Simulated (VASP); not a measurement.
Born-charge calculation, with input and output: C (part 2 of 2)

The same run, continued: C (2 atoms in the cell); Kohn-Sham DFT of a periodic cell, LDA, VASP PAW LDA potentials, recommended, no spin polarisation (VASP 6.6.1); cutoff 350 eV, 12×12×12 k-mesh, Gaussian smearing of 0.02 eV. The structure derives from an entry of the Crystallography Open Database.

Geometry of the input (Å; fractional positions):
```
-0.0000  1.7670  1.7670
1.7670  0.0000  1.7670
1.7670  1.7670  0.0000
C  0.5000  0.5000  0.5000
C  0.7500  0.7500  0.7500
```

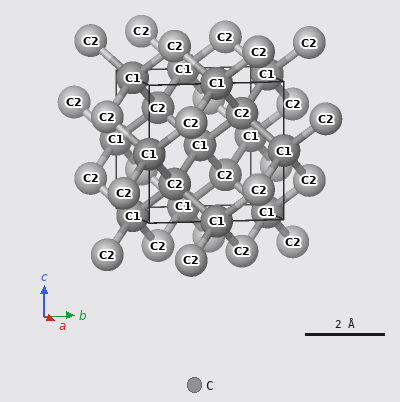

**Figure 1.** The structure (ball-and-stick view of the cell 4 times as large as that of the calculation, set on its symmetry axes, seen slightly off an axis; neighbours outside the cell are drawn fainter; atoms are numbered from 1 in the order of the input).

## Parts of OUTCAR, continued
```
 k-point     4 :       0.2500    0.0000    0.0000
  band No.  band energies     occupation
      1      -9.8211      2.00000
      2       3.4683      2.00000
      3       8.3513      2.00000
      4       8.3513      2.00000
      5      18.0512      0.00000
      6      18.0512      0.00000
      7      18.6028      0.00000
      8      25.2674      0.00000

 k-point     5 :       0.3333    0.0000    0.0000
  band No.  band energies     occupation
      1      -8.4904      2.00000
      2       0.6430      2.00000
      3       7.7823      2.00000
      4       7.7823      2.00000
      5      18.5366      0.00000
      6      18.5366      0.00000
      7      19.1505      0.00000
      8      25.7138      0.00000

 [... the levels of 18 k-points are left out ...]

 k-point    24 :      -0.4167    0.1667    0.0000
  band No.  band energies     occupation
      1      -5.1863      2.00000
      2      -2.6377      2.00000
      3       4.5833      2.00000
      4       6.4720      2.00000
      5      17.7508      0.00000
      6      20.5404      0.00000
      7      21.7822      0.00000
      8      25.8189      0.00000

 [... further k-points ...]

  FORCE on cell =-STRESS in cart. coord.  units (eV):
  Direction    XX          YY          ZZ          XY          YZ          ZX
  --------------------------------------------------------------------------------------
  -------------------------------------------------------------------------------------
  Total       -0.6636929     -0.6636929     -0.6636929      0.0000000      0.0000000     -0.0000000
  in kB      -96.3757158    -96.3757158    -96.3757158      0.0000000      0.0000000     -0.0000000
  external PRESSURE =     -96.3757158 kB  Pullay stress =       0.0000000 kB

 VOLUME and BASIS-vectors are now :
 -----------------------------------------------------------------------------
  energy-cutoff  :      350.00
  volume of cell :       11.03
      direct lattice vectors                 reciprocal lattice vectors
     0.000000000  1.766960000  1.766960000    -0.282971884  0.282971884  0.282971884
     1.766960000  0.000000000  1.766960000     0.282971884 -0.282971884  0.282971884
     1.766960000  1.766960000  0.000000000     0.282971884  0.282971884 -0.282971884

 POSITION                                       TOTAL-FORCE (eV/Angst)
 -----------------------------------------------------------------------------------
      1.76696      1.76696      1.76696         0.000000      0.000000      0.000000
      2.65044      2.65044      2.65044        -0.000000     -0.000000     -0.000000
 -----------------------------------------------------------------------------------
    total drift:                                0.000000      0.000000      0.000000

  FREE ENERGIE OF THE ION-ELECTRON SYSTEM (eV)
  ---------------------------------------------------
  free  energy   TOTEN  =       -20.2948780231 eV

  energy  without entropy=      -20.2948780231  energy(sigma->0) =      -20.29487802

 HEAD OF MICROSCOPIC STATIC DIELECTRIC TENSOR (INDEPENDENT PARTICLE, excluding Hartree and local field effects)
 ------------------------------------------------------
           5.931604    -0.000000     0.000000
           0.000000     5.931604    -0.000000
          -0.000000     0.000000     5.931604
 ------------------------------------------------------

 Free energy of the ion-electron system (eV)
  ---------------------------------------------------
  ---------------------------------------------------
  free energy    TOTEN  =        -0.15332309 eV

  energy without entropy =       -0.15332309

------------------------ aborting loop because EDIFF is reached ----------------------------------------

--------------------------------------- Ionic step        2  -------------------------------------------

------------------------ aborting loop because EDIFF is reached ----------------------------------------

--------------------------------------- Ionic step        3  -------------------------------------------

------------------------ aborting loop because EDIFF is reached ----------------------------------------

 PIEZOELECTRIC TENSOR FIELD DIRECTION 3  (e Angst)
 -----------------------------------------------------------------------------
    -0.00010  0.00000  0.00000           ( -0.00000  0.00000  0.00000)
     0.00000 -0.00010  0.00000           (  0.00000 -0.00000  0.00000)
     0.00000  0.00000 -0.00023           (  0.00000  0.00000 -0.00001)

 PIEZOELECTRIC TENSOR FIELD DIRECTION 3  (C/m^2)
 -----------------------------------------------------------------------------
    -0.00014  0.00000  0.00000
     0.00000 -0.00014  0.00000
     0.00000  0.00000 -0.00033

--------------------------------------- Ionic step        4  -------------------------------------------

 Free energy of the ion-electron system (eV)
  ---------------------------------------------------
  ---------------------------------------------------
  free energy    TOTEN  =        -0.11042318 eV

  energy without entropy =       -0.11042318

------------------------ aborting loop because EDIFF is reached ----------------------------------------

 INTERNAL STRAIN TENSOR  FOR ION    1  DIRECTION 1   (eV/Angst):
 -----------------------------------------------------------------------------
     0.00548  0.00000  0.00000
     0.00000 -0.00229  5.16105
     0.00000  5.16105 -0.00229

 MACROSCOPIC STATIC DIELECTRIC TENSOR (including local field effects in DFT)
 ------------------------------------------------------
           5.755761     0.000000    -0.000000
          -0.000000     5.755761     0.000000
           0.000000    -0.000000     5.755761
 ------------------------------------------------------

 PIEZOELECTRIC TENSOR (including local field effects)  for field in x, y, z        (e  Angst)
          XX          YY          ZZ          XY          YZ          ZX
  --------------------------------------------------------------------------------
  x    -0.00000     0.00000     0.00000     0.00000     0.00000     0.00000
  y     0.00000     0.00000     0.00000     0.00000     0.00000     0.00000
  z     0.00000     0.00000     0.00000     0.00000     0.00000     0.00000

 PIEZOELECTRIC TENSOR (including local field effects)  for field in x, y, z        (C/m^2)
          XX          YY          ZZ          XY          YZ          ZX
  --------------------------------------------------------------------------------
  x    -0.00000     0.00000     0.00000     0.00000     0.00000     0.00000
  y     0.00000     0.00000     0.00000     0.00000     0.00000     0.00000
  z     0.00000     0.00000     0.00000     0.00000     0.00000     0.00000

 BORN EFFECTIVE CHARGES (including local field effects) (in |e|, cummulative output)
 ---------------------------------------------------------------------------------
 ion    1
    1    -0.00000     0.00000     0.00000
    2     0.00000    -0.00000     0.00000
    3     0.00000    -0.00000     0.00000
 ion    2
    1     0.00000    -0.00000    -0.00000
    2     0.00000     0.00000     0.00000
    3    -0.00000     0.00000    -0.00000

 INTERNAL STRAIN TENSOR FOR ION    2 for displacements in x,y,z  (eV/Angst):
          X           Y           Z          XY          YZ          ZX
  --------------------------------------------------------------------------------
  x    -0.00000     0.00000     0.00000     0.00000    -5.16105     0.00000
  y     0.00000     0.00000     0.00000     0.00000     0.00000    -5.16105
  z     0.00000     0.00000    -0.00000    -5.16105     0.00000     0.00000

 SECOND DERIVATIVES (NOT SYMMETRIZED)
 ------------------------------------
               1X          1Y          1Z          2X          2Y          2Z
  1X   -39.366374    0.000000    0.000000   39.366374    0.000000    0.000000
  1Y     0.000000  -39.366374    0.000000    0.000000   39.366374    0.000000
  1Z     0.000000    0.000000  -39.366374    0.000000    0.000000   39.366374
  2X    39.366374    0.000000    0.000000  -39.366374    0.000000    0.000000
  2Y     0.000000   39.366374    0.000000    0.000000  -39.366374    0.000000
  2Z     0.000000    0.000000   39.366374    0.000000    0.000000  -39.366374

 Eigenvectors and eigenvalues of the dynamical matrix
 ----------------------------------------------------

   1 f  =   40.025692 THz   251.488839 2PiTHz 1335.113367 cm-1   165.532886 meV
             X         Y         Z           dx          dy          dz
      1.766960  1.766960  1.766960     0.000000   -0.707107    0.000000
      2.650440  2.650440  2.650440     0.000000    0.707107    0.000000

   2 f  =   40.025692 THz   251.488839 2PiTHz 1335.113367 cm-1   165.532886 meV
             X         Y         Z           dx          dy          dz
      1.766960  1.766960  1.766960    -0.707107    0.000000    0.000000
      2.650440  2.650440  2.650440     0.707107    0.000000    0.000000

   3 f  =   40.025692 THz   251.488839 2PiTHz 1335.113367 cm-1   165.532886 meV
             X         Y         Z           dx          dy          dz
      1.766960  1.766960  1.766960     0.000000    0.000000   -0.707107
      2.650440  2.650440  2.650440     0.000000    0.000000    0.707107

   4 f  =    0.000000 THz     0.000000 2PiTHz    0.000000 cm-1     0.000000 meV
             X         Y         Z           dx          dy          dz
      1.766960  1.766960  1.766960     0.707107    0.000000    0.000000
      2.650440  2.650440  2.650440     0.707107    0.000000    0.000000

   5 f  =    0.000000 THz     0.000000 2PiTHz    0.000000 cm-1     0.000000 meV
             X         Y         Z           dx          dy          dz
      1.766960  1.766960  1.766960     0.000000    0.707107    0.000000
      2.650440  2.650440  2.650440     0.000000    0.707107    0.000000

   6 f  =    0.000000 THz     0.000000 2PiTHz    0.000000 cm-1     0.000000 meV
             X         Y         Z           dx          dy          dz
      1.766960  1.766960  1.766960     0.000000    0.000000    0.707107
      2.650440  2.650440  2.650440     0.000000    0.000000    0.707107

--------------------------------------------------------------------------------------------------------

 MACROSCOPIC STATIC DIELECTRIC TENSOR IONIC CONTRIBUTION
 ------------------------------------------------------
           0.000000    -0.000000    -0.000000
          -0.000000     0.000000     0.000000
          -0.000000     0.000000     0.000000
 ------------------------------------------------------

 ELASTIC MODULI CONTR FROM IONIC RELAXATION (kBar)
 Direction    XX          YY          ZZ          XY          YZ          ZX
 --------------------------------------------------------------------------------
 XX          -0.0000      0.0000      0.0000      0.0000     -0.0000      0.0000
 YY           0.0000     -0.0000      0.0000      0.0000      0.0000      0.0000
 ZZ           0.0000      0.0000     -0.0000     -0.0000      0.0000      0.0000
 XY           0.0000      0.0000     -0.0000    -98.2543      0.0000      0.0000
 YZ          -0.0000      0.0000      0.0000      0.0000    -98.2543      0.0000
 ZX           0.0000      0.0000      0.0000      0.0000      0.0000    -98.2543
 --------------------------------------------------------------------------------

 PIEZOELECTRIC TENSOR IONIC CONTR  for field in x, y, z        (C/m^2)
          XX          YY          ZZ          XY          YZ          ZX
  --------------------------------------------------------------------------------
  x    -0.00000    -0.00000     0.00000     0.00000    -0.00000     0.00000
  y     0.00000     0.00000     0.00000     0.00000     0.00000    -0.00000
  z     0.00000     0.00000     0.00000     0.00000     0.00000    -0.00000
```

## CONTCAR
```
C
   1.00000000000000
     0.0000000000000000    1.7669600000000001    1.7669600000000001
     1.7669600000000001    0.0000000000000000    1.7669600000000001
     1.7669600000000001    1.7669600000000001    0.0000000000000000
  C
     2
Direct
     0.5000000000000000    0.5000000000000000    0.5000000000000000
     0.7500000000000000    0.7500000000000000    0.7500000000000000

  0.00000000E+00  0.00000000E+00  0.00000000E+00
  0.00000000E+00  0.00000000E+00  0.00000000E+00
```

## Key numbers

- outcome: converged
- space group (tolerance 0.01 Å): Fd-3m (227)
- electrons treated: 8
- Fermi energy of the self-consistent step: 10.213 eV
- gap on the k-point mesh: 4.21 eV
- ε∞ (xx, yy, zz): 5.76, 5.76, 5.76
- wall time: 33 s
- peak memory: 0.15 GiB

Hardware: one MPI rank of Intel Xeon Platinum 8175M (Skylake/Cascade Lake). The host was shared with other jobs.

A second look at the settings:

There is a fault in the input of the VASP run above. ENCUT = 350 eV lies below the default cutoff (ENMAX) of the C potential. An incomplete basis shows most in the stress, where it acts as a false pressure (Pulay stress), and so also in a relaxed cell. The usual choice for stresses is about 1.3 times the largest ENMAX.

So the calculation was run again with this line in the INCAR, all else as before:

```
ENCUT = 520
```

|  | first run | second run |
| --- | --- | --- |
| gap on the k mesh (eV) | 4.21 | 4.19 |
| electronic dielectric constant, mean of the diagonal | 5.76 | 5.77 |
| highest mode of the calculated cell (cm⁻¹) | 1335 | 1324 |

With the change the highest mode falls by 11 cm⁻¹ (0.8 %). As far as this setting goes, the second run's values are the better ones. The other settings and the input cell are as before, and weren't tested.

Both runs used VASP 6.6.1, the later one in a build with local bug fixes that don't change this comparison. The second took 38 s on one core of an Intel Xeon 6975P-C, on a shared host.

Launch command:

```sh
cat potpaw_LDA.64/C/POTCAR > POTCAR
mpirun -np 1 vasp_std > vasp.out
```
